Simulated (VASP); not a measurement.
MoN2: geometry relaxation (part 6 of 6)

The same run, continued: MoN2 (R3m, 3 atoms in the cell); Kohn-Sham DFT of a periodic cell, LDA, VASP PAW LDA potentials, recommended, no spin polarisation (VASP 6.6.1); cutoff 350 eV, 6×6×6 k-mesh, Gaussian smearing of 0.02 eV. 

Geometry of the input (Å; fractional positions):
```
1.4270  0.8239  5.3127
-1.4270  0.8239  5.3127
0.0000  -1.6478  5.3127
Mo 1.0000  0.0000  0.0000
N  0.2580  0.2580  0.2580
N  0.4020  0.4020  0.4020
```

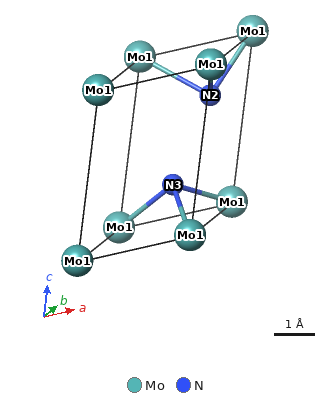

The geometry at step 61, counting from 0 (ball-and-stick view of the reduced cell, seen slightly off an axis; atoms are numbered from 1 in the order of the input).

## Trajectory as extended XYZ, continued
```
3
Lattice="1.4707 0.8491 4.0076 -1.4707 0.8491 4.0076 0.0000 -1.6982 4.0076" Properties=species:S:1:pos:R:3:forces:R:3 step=58 energy=-29.43095
Mo    0.0000    0.0000    0.0431    0.0000   0.0000  -0.0011
N     0.0000    0.0000    2.8658    0.0000   0.0000   0.0038
N     0.0000    0.0000    5.0261    0.0000   0.0000  -0.0027
3
Lattice="1.4708 0.8491 4.0073 -1.4708 0.8491 4.0073 0.0000 -1.6983 4.0073" Properties=species:S:1:pos:R:3:forces:R:3 step=61 energy=-29.43095
Mo    0.0000    0.0000    0.0431    0.0000   0.0000   0.0005
N     0.0000    0.0000    2.8658    0.0000   0.0000  -0.0011
N     0.0000    0.0000    5.0256    0.0000   0.0000   0.0006
```

## Key numbers

- outcome: converged
- space group (tolerance 0.01 Å): R3m (160)
- electrons treated: 24
- free energy: −29.4309 eV
- gap on the k-point mesh: none (metallic)
- pressure: 0.00 GPa
- final volume: 30.03 Å³
- largest force (length of the vector) at the end: 0.001 eV/Å
- final cell: a = 4.352 Å, b = 4.352 Å, c = 4.352 Å, α = 39.50°, β = 39.50°, γ = 39.50°
- hardware: 1 thread of Intel Xeon (Sapphire Rapids), 256 GiB of memory available, shared host
- wall time: 14 min
- peak memory: 0.19 GiB

## Remarks

The volume changed by more than 5 % on the plane waves of the start, so the result carries a basis error; a second relaxation from the end is advised.

A closer look at the VASP input:

There is a fault in the input of the VASP run above. ENCUT = 350 eV lies below the default cutoff (ENMAX) of the N potential. An incomplete basis shows most in the stress, where it acts as a false pressure (Pulay stress), and so also in a relaxed cell. The usual choice for stresses is about 1.3 times the largest ENMAX.

So the calculation was run again with this line in the INCAR, and nothing else changed:

```
ENCUT = 520
```

|  | first run | second run |
| --- | --- | --- |
| relaxed volume per atom (Å³) | 10.01 | 10.13 |
| relaxed length of the first cell vector (Å) | 4.352 | 4.154 |

With the change the relaxed volume per atom grows by 0.12 Å³ (1.2 %). As far as this setting goes, the second run's values are the better ones. But the second run ends far from its input cell, whose plane waves it kept, so it should be relaxed again from there. The other settings and the input cell are as before, and weren't tested. The cell's angles change too, so the two relaxations may have reached different minima.

Both runs used VASP 6.6.1, the later one in a build with local bug fixes that don't change this comparison. The second took 15 min on one core of an Intel Xeon 6975P-C, on a shared host.

The run was started with:

```sh
cat potpaw_LDA.64/Mo_sv/POTCAR potpaw_LDA.64/N/POTCAR > POTCAR
mpirun -np 1 vasp_std > vasp.out
```
